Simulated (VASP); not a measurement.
# MoSe2: excitons from the Bethe-Salpeter equation, part 4 of 4

What does the electron-hole attraction do to the spectrum of MoSe2? The cell has space group P6_3/mmc. The start is a cell from a database of measured crystal structures.

VASP 6.6.1, plane waves and PAW; the level of theory is named at each step.

So far, lowest excitation (eV): step 6 (BSE, Tamm-Dancoff) 1.71.

The database entry behind the starting cell has ideal inner coordinates that were not refined, so it need not match the best structure at ambient conditions.

## Step 7: Without the electron-hole attraction

This step: BSE on G0W0 on LDA, without the electron-hole attraction, no spin polarisation; plane waves and PAW (Mo_sv_GW, Se_GW) (VASP 6.6.1).

LADDER = .FALSE. removes the attraction and keeps the local fields, which shows what the attraction does.

Contents of INCAR:

```
SYSTEM = MoSe2
PREC = Accurate
ENCUT = 370
ISMEAR = 0
SIGMA = 0.01
LREAL = .FALSE.
GGA = CA
NBANDS = 280
LASPH = .TRUE.
ALGO = BSE
NBANDSO = 5
NBANDSV = 4
OMEGAMAX = 25
NEDOS = 1000
CSHIFT = 0.1
PRECFOCK = Fast
LWAVE = .FALSE.
LCHARG = .FALSE.
ENCUTGW = 100
ANTIRES = 0
LADDER = .FALSE.
```

Contents of POSCAR:

```
MoSe2
1.0
    3.2880000000      0.0000000000      0.0000000000
   -1.6440000000      2.8474915276      0.0000000000
    0.0000000000      0.0000000000     12.9000000000
Mo Se
2 4
Direct
    0.6666666667      0.3333333333      0.7500000000
    0.3333333333      0.6666666667      0.2500000000
    0.6666666667      0.3333333333      0.3779812664
    0.3333333333      0.6666666667      0.8779812664
    0.6666666667      0.3333333333      0.1220187336
    0.3333333333      0.6666666667      0.6220187336
```

Contents of KPOINTS:

```
Automatic mesh
0
Gamma
6 6 2
0 0 0
```

Potentials, in the order of the species: Mo_sv_GW and Se_GW (LDA family, release 64).

Command:

```
$ mpirun -np 8 vasp_std
```

The program printed:

```text
[banner, memory and clock lines left out]
 LDA part: xc-table for (Slater(with rela. corr.)+CA(PZ))
 , standard interpolation
 found WAVECAR, reading the header
 POSCAR, INCAR and KPOINTS ok, starting setup
 FFT: planning ... GRIDC
 FFT: planning ... GRID_SOFT
 FFT: planning ... GRID
 reading WAVECAR
 the WAVECAR file was read successfully
 initial charge from wavefunction
 available memory per node:     30.55 GB, setting MAXMEM to     31284

 Doing            0  frequencies on each core in blocks of            0
 parallelization over k-points
 Using distributed matrix
 Using distributed eigensolver
 allocating two-electron 4 orbital integral table    5    4    5    4
 BSE setting up matrix
 available memory per node:     30.44 GB, setting MAXMEM to     31168
 Calculate matrix elements of the BSE Hamiltonian:
 Workload is divided into blocks of two-electron 4 orbital integrals computed in
  parallel.
 Each block/integral has dimensions  of (   5,   4,   5,   4) orbitals
 Total number of blocks/integrals:                 2628
 Number of spins:                                     1
 Number of kpoints:                                  72
 Spin channel:                                        1
  Number of blocks of unoccupied bands:               1
  Number of blocks of occupied bands:                 1
 Number of rows/columns of blocks:                   72

                                                        Time (sec)
               Integrals                 Ranks       Real         CPU
  [         1 -        576/      2628]     8         0.52        0.00
  [       577 -       1152/      2628]     8         1.05        0.00
  [      1153 -       1728/      2628]     8         1.57        0.00
  [      1729 -       2304/      2628]     8         2.09        0.00
  [      2305 -       2592/      2628]     8         2.35        0.00
  [      2593 -       2628/      2628]     8         2.42        0.00

[... 7 parts as in an earlier step ...]
```

The job ended after 4.6 s (8 MPI ranks of Intel Xeon 6975P-C (Granite Rapids), shared host; peak memory 2.3 GiB).

From OUTCAR (step 7):

```text
   NELECT =      52.0000    total number of electrons

 E-fermi :   7.2810

[... 9 parts as in an earlier step ...]

[... 1 further part left out ...]
```

Numbers from this step:

```yaml
lowest_excitation: 1.901 eV
```

The imaginary dielectric function has structure finer than the step of the table below, so its rows give means over 1 eV, whole bins alone (the curve runs from 0 to 25 eV). Peaks (eV: height): xx 2.1: 9.56, 2.9: 15.4, 3.8: 26.6; yy 2.1: 9.56, 2.9: 15.4, 3.8: 26.5; zz 2.9: 8.57, 3.2: 8.23, 3.5: 5.29, 3.9: 6.12, 4.6: 4.60, 5.2: 4.37, 5.8: 5.42.

From 5 filled and 4 empty bands alone, without any pair above OMEGAMAX = 25 eV, so strength is missing wherever others contribute; lines are broadened by CSHIFT, which also makes the tail under the first line. Table of imaginary dielectric function by photon energy; means over each step:

```csv
photon energy (eV),xx,yy,zz
1,0.290,0.290,0.0558
2,4.91,4.91,0.542
3,12.1,12.1,5.11
4,16.6,16.6,3.77
5,5.56,5.56,3.34
6,1.50,1.40,2.50
7,0.175,0.164,0.139
8,0.0741,0.0727,0.0443
9,0.0433,0.0427,0.0230
10,0.0282,0.0280,0.0142
11,0.0197,0.0195,0.00951
12,0.0144,0.0143,0.00679
13,0.0109,0.0108,0.00505
14,0.00846,0.00840,0.00386
15,0.00672,0.00666,0.00304
16,0.00543,0.00539,0.00245
17,0.00446,0.00442,0.00200
18,0.00371,0.00368,0.00165
19,0.00312,0.00309,0.00138
20,0.00265,0.00263,0.00116
21,0.00227,0.00225,1.0e-3
22,0.00196,0.00195,8.6e-4
```

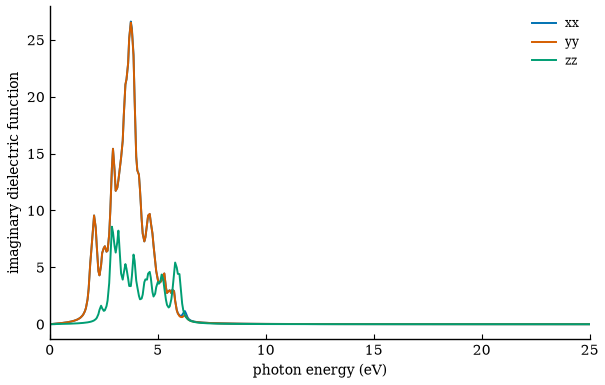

Imaginary dielectric function against photon energy.

The lowest excitation lies at 1.901 eV, +192 meV against the Tamm-Dancoff singlet. Peak heights aren't converged with the mesh, least of all at the onset.

## Step 8: Triplet excitons

This step: BSE on G0W0 on LDA, triplet excitons, no spin polarisation; plane waves and PAW (Mo_sv_GW, Se_GW) (VASP 6.6.1).

Without the local-field term (LHARTREE = .FALSE.), which is the exchange between electron and hole, the same equation gives the triplet excitons, which light can't excite.

INCAR, as its differences from that of step 7:

```diff
@@ -20,2 +20,2 @@
 ANTIRES = 0
-LADDER = .FALSE.
+LHARTREE = .FALSE.
```

POSCAR is that of step 7.

KPOINTS is that of step 7.

Command:

```
$ mpirun -np 8 vasp_std
```

The program printed:

```text
[banner, memory and clock lines left out]
 LDA part: xc-table for (Slater(with rela. corr.)+CA(PZ))
 , standard interpolation
 found WAVECAR, reading the header
 POSCAR, INCAR and KPOINTS ok, starting setup
 FFT: planning ... GRIDC
 FFT: planning ... GRID_SOFT
 FFT: planning ... GRID
 reading WAVECAR
 the WAVECAR file was read successfully
 initial charge from wavefunction
 available memory per node:     30.41 GB, setting MAXMEM to     31141

 Doing            0  frequencies on each core in blocks of            0
 Found all WFULLXXXX.tmp files
 reading now WFULL0001.tmp
 reading now WFULL0002.tmp
 reading now WFULL0003.tmp
 reading now WFULL0004.tmp
 reading now WFULL0005.tmp
 reading now WFULL0006.tmp
 reading now WFULL0007.tmp
 reading now WFULL0008.tmp
 reading now WFULL0009.tmp
 reading now WFULL0010.tmp
 reading now WFULL0011.tmp
 reading now WFULL0012.tmp
 reading now WFULL0013.tmp
 reading now WFULL0014.tmp
 parallelization over k-points
 Using distributed matrix
 Using distributed eigensolver
 allocating two-electron 4 orbital integral table    5    4    5    4
 BSE setting up matrix
 available memory per node:     30.20 GB, setting MAXMEM to     30919
 Calculate matrix elements of the BSE Hamiltonian:
 Workload is divided into blocks of two-electron 4 orbital integrals computed in
  parallel.
 Each block/integral has dimensions  of (   5,   4,   5,   4) orbitals
 Total number of blocks/integrals:                 2628
 Number of spins:                                     1
 Number of kpoints:                                  72
 Spin channel:                                        1
  Number of blocks of unoccupied bands:               1
  Number of blocks of occupied bands:                 1
 Number of rows/columns of blocks:                   72

                                                        Time (sec)
               Integrals                 Ranks       Real         CPU
  [         1 -        576/      2628]     8         0.52        0.00
  [       577 -       1152/      2628]     8         1.06        0.00
  [      1153 -       1728/      2628]     8         1.60        0.00
  [      1729 -       2304/      2628]     8         2.15        0.00
  [      2305 -       2592/      2628]     8         2.41        0.00
  [      2593 -       2628/      2628]     8         2.48        0.00

[... 7 parts as in an earlier step ...]
```

It took 4.6 s on 8 MPI ranks; peak memory 3 GiB; 32 s of CPU time.

OUTCAR, selected parts (step 8):

```text
   NELECT =      52.0000    total number of electrons

 E-fermi :   7.2810

[... 9 parts as in an earlier step ...]

[... 1 further part left out ...]
```

Numbers from this step:

```
lowest excitation : 1.679 eV
```

The lowest excitation lies at 1.679 eV, -30 meV against the Tamm-Dancoff singlet.

## Step 9: Summary

This step: BSE on G0W0 on LDA; plane waves and PAW (VASP 6.6.1).

No new run; the numbers come from the runs before.

Cost is wall time times ranks on a shared host, for this step alone, without the steps before it. Excitations by level:

```csv
level,first excitation (eV),cost (core minutes)
"BSE, Tamm-Dancoff",1.709,0.93
without the electron-hole attraction,1.901,0.61
triplet excitons,1.679,0.61
```

## Step 10: Results

* BSE, Tamm-Dancoff: lowest vertical excitation 1.709 eV; direct gap 1.895 eV
* without the electron-hole attraction: lowest vertical excitation 1.901 eV; direct gap 1.895 eV
* triplet excitons: lowest vertical excitation 1.679 eV, dark by spin; direct gap 1.895 eV

In words: The Bethe-Salpeter equation puts the lowest vertical singlet excitation at 1.709 eV, 0.19 eV below the direct gap of 1.895 eV; the states within 10 meV of it carry 100 % of the strength of the strongest such group among the lowest 40 states. The attraction moves the centre of weight of eps2 xx over the computed range by -0.43 eV against the run without the attraction, a shift that holds the same mesh error. The lowest triplet lies 30 meV below the lowest singlet. The binding energy was not obtained: in a well-screened crystal the exciton spreads over many cells, and on this mesh its distance from the gap is set by the mesh and is far too large. On such a mesh the heights of single peaks aren't converged either. Bands, response cutoff and mesh of the GW step weren't tested in this session. Only vertical pairs enter; the least gap on the mesh is indirect, 1.205 eV, and its phonon-assisted absorption is absent. Only the bands set by NBANDSO and NBANDSV form pairs, and any pair above OMEGAMAX = 25 eV is dropped, so the spectrum is that of this window; the window can cut degenerate bands, and the ratio of directions in the curves is that of the window, not of the crystal. VASP warned in the GW step that its automatic frequency mesh may not suit quasiparticle energies. Spin-orbit coupling is left out; with Mo and Se in the cell it can split or shift band edges, by an amount that depends on which atoms form them and isn't tested here. Not tabulated here, as repeats of values shown or as unfit to read for their mesh, reference level or band range: gaps (empty bands, relaxation); eps2 curves (empty bands); eps1 curves and static values (BSE, empty bands, without the electron-hole attraction); exciton binding energies (BSE, triplet excitons); line lists of runs without attraction (without the electron-hole attraction).

## Correction: the frequency grid was too coarse

The run discussed here is from an earlier part, so its input isn't shown above.

One thing was left open. The log of the G0W0 run says:

```text
 -----------------------------------------------------------------------------
|                                                                             |
|           W    W    AA    RRRRR   N    N  II  N    N   GGGG   !!!           |
|           W    W   A  A   R    R  NN   N  II  NN   N  G    G  !!!           |
|           W    W  A    A  R    R  N N  N  II  N N  N  G       !!!           |
|           W WW W  AAAAAA  RRRRR   N  N N  II  N  N N  G  GGG   !            |
|           WW  WW  A    A  R   R   N   NN  II  N   NN  G    G                |
|           W    W  A    A  R    R  N    N  II  N    N   GGGG   !!!           |
|                                                                             |
|     Automatic setting of frequency mesh for GW failed. Frequency mesh       |
|     properly not suitable for determining QP energies. Consider             |
|     increasing number of kpoints.                                           |
|                                                                             |
 -----------------------------------------------------------------------------
```

With NOMEGA = 48 and the range left to VASP, the grid reaches 377 eV, and near 10 eV its points lie 0.78 eV apart. Its first step, 0.92 eV, is too large beside a starting gap of 0.80 eV. The warning suggests more k points, but the grid itself can be refined on the same mesh. A coarse grid also brings a wide broadening, because the default CSHIFT goes as OMEGAMAX/NOMEGA, and that shifts the quasiparticle levels.

The rerun takes more frequencies, sets the end of the grid's dense part (OMEGAMAX), and fixes CSHIFT so that grid and broadening can be tested one at a time. After a fresh ground state and empty bands, the GW step runs with these changes:

```diff
-NOMEGA = 48
+NOMEGA = 384
+MAXMEM = 1400
+OMEGAMAX = 30
+CSHIFT = 0.2
```

MAXMEM only caps each rank's memory. Started by `mpirun -np 14 vasp_std`, it gives these band edges in OUTCAR:

```text
 k-point   1 :       0.0000    0.0000    0.0000
  band No.  KS-energies  QP-energies   sigma(KS)   V_xc(KS)     V^pw_x(r,r')   Z            occupation Imag(sigma)
    ...
     26       6.4088       6.7095     -15.6874     -16.0951     -16.3319       0.7377       2.0000       0.0204
    ...
 k-point   5 :       0.1667    0.1667    0.0000
  band No.  KS-energies  QP-energies   sigma(KS)   V_xc(KS)     V^pw_x(r,r')   Z            occupation Imag(sigma)
    ...
     27       7.2060       7.7878     -13.9321     -14.7103     -10.4765       0.7477       0.0000      -0.0350
```

All runs of the test:

| run | NOMEGA | OMEGAMAX (eV) | CSHIFT (eV) | spacing near 10 eV (eV) | grid warning | gap (eV) | wall time |
| --- | --- | --- | --- | --- | --- | --- | --- |
| first run | 48 | default | default | 0.78 | yes | 1.205 | 7.1 min |
| the same again | 48 | default | default | 0.78 | yes | 1.205 | 12 min |
| test | 192 | 30 | 0.4 | 0.31 | no | 1.090 | 12 min |
| test | 192 | 30 | 0.2 | 0.31 | no | 1.078 | 9.8 min |
| rerun | 384 | 30 | 0.2 | 0.15 | no | 1.078 | 8.4 min |

Doubling the grid from 192 to 384 points moves the gap by under 1 meV, and the warning is gone. Halving the broadening from 0.4 to 0.2 eV moves it by 12 meV. That leaves about 0.02 eV of doubt from the frequency integration. The first run was on 8 MPI ranks of Intel Xeon 6975P-C (Granite Rapids), shared host. The new runs used another build of VASP 6.6.1, on 14 MPI ranks of AMD EPYC (Zen 4) in a virtual machine, shared host.

The Bethe-Salpeter steps read the quasiparticle levels and the screening, so they were run again on the new ones:

| step | lowest excitation, first (eV) | rerun (eV) | below the direct gap, first (eV) | below it, rerun (eV) | wall time |
| --- | --- | --- | --- | --- | --- |
| BSE, Tamm-Dancoff | 1.709 | 1.611 | 0.186 | 0.158 | 7 s → 9.2 s |
| without the electron-hole attraction | 1.901 | 1.775 | -0.006 | -0.006 | 4.6 s → 5.8 s |
| triplet excitons | 1.679 | 1.583 | 0.216 | 0.187 | 4.6 s → 5.8 s |

The quasiparticle gap on this mesh is 1.08 eV, not 1.20 eV: the first grid put it 0.13 eV (12 %) too high. The smallest direct gap goes from 1.89 to 1.77 eV. Any other number above that rests on the quasiparticle levels is still that of the coarse grid. Convergence in the bands, the response cutoff and the k mesh is a separate matter, which this test doesn't settle.

[Lines on the potential files, build, host, timing and source positions are cut from VASP's logs without a mark.]

[Logs are printed without paths, hosts, clocks, repeated set-up lines and the standing remarks that a program may print on its own settings, such as how far it seeks lower states.]

[Hosts, paths, dates, database ids (printed as entryN), source tags and the programs' standing remarks are cut or masked in the printed files.]

[Pressures printed for these runs are not shown converged in the cutoff: they can be off by several GPa and have the wrong sign.]

[In band tables of VASP the shares of atoms and orbitals are scaled to a sum of 1 inside the atoms' spheres.]
